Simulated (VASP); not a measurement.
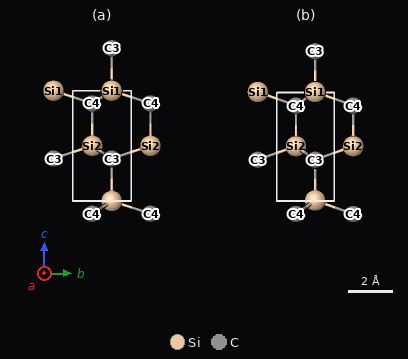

The structure of solid SiC (set up in P6_3mc) before (left) and after (right) a relaxation, at one scale.

Style: ball-and-stick. Shown: the cell of the calculation, along the a axis.

The run lets cell and atoms move.

All numbers below come from Kohn-Sham DFT of a periodic cell, PBE, VASP PAW PBE potentials, recommended in VASP.

Input file:
```
ALGO = Normal
EDIFF = 1E-7
EDIFFG = -0.002
ENCUT = 250
GGA = PE
IBRION = 2
ISIF = 3
ISMEAR = 0
LASPH = T
LCHARG = F
LREAL = F
LWAVE = F
NELM = 80
NSW = 80
PREC = Accurate
SIGMA = 0.02
```

Run as
```bash
cat potpaw_PBE.64/Si/POTCAR potpaw_PBE.64/C/POTCAR > POTCAR
mpirun -np 1 vasp_std > vasp.out
```

Summarise the run.

The energy falls by 30.0 meV per atom in 11 geometry steps. Largest force component: 0.78 eV/Å at the start, under 0.0001 eV/Å at the end. Pressure: −12.50 GPa at the start and 0.00 GPa at the end. The largest moves relative to the cell, 0.023 Å, are those of Si1, Si2, C3 and C4. C4 goes along −c. Largest moves by element: C 0.023 Å, Si 0.023 Å. Cell: a = b 3.076 → 3.027 Å (−1.6 %), c 5.048 → 4.966 Å (−1.6 %). Volume −4.8 %. Some distances before and after: Si1–C3 1.943 → 1.865 Å, Si1–C4 1.868 → 1.853 Å. The space group stays P6_3mc (No. 186). At step 1 the optimiser overshot: the energy rose above the start, and later steps came back. It ran on 1 thread of AMD EPYC 7R43 64-Core Processor (Zen 3) (shared host).

Timing: the PBE cell relaxation behind this (4 atoms in its input) needed 80 s on one MPI rank of AMD EPYC 7R43 (Zen 3). The machine was shared with other jobs.

A closer look at the VASP input:

There is a fault in the input of the VASP run above. ENCUT = 250 eV lies below the default cutoff (ENMAX) of the C potential. An incomplete basis shows most in the stress, where it acts as a false pressure (Pulay stress), and so also in a relaxed cell. The usual choice for stresses is about 1.3 times the largest ENMAX.

So the calculation was run again with this line in the INCAR, all else as before:

```
ENCUT = 520
```

|  | first run | second run |
| --- | --- | --- |
| relaxed volume per atom (Å³) | 9.85 | 10.50 |
| relaxed length of the first cell vector (Å) | 3.027 | 3.092 |
| relaxed length of the third cell vector (Å) | 4.966 | 5.074 |
| gap on the k mesh (eV) | 2.14 | 2.30 |

With the change the relaxed volume per atom grows by 0.65 Å³ (6.6 %) and the gap rises by 0.16 eV. As far as this setting goes, the second run's values are the better ones. The other settings and the input cell are as before, and weren't tested.

Both runs used VASP 6.6.1, the later one in a build with local bug fixes that don't change this comparison. The second took 120 s on one core of an Intel Xeon Platinum 8375C, on a shared host.
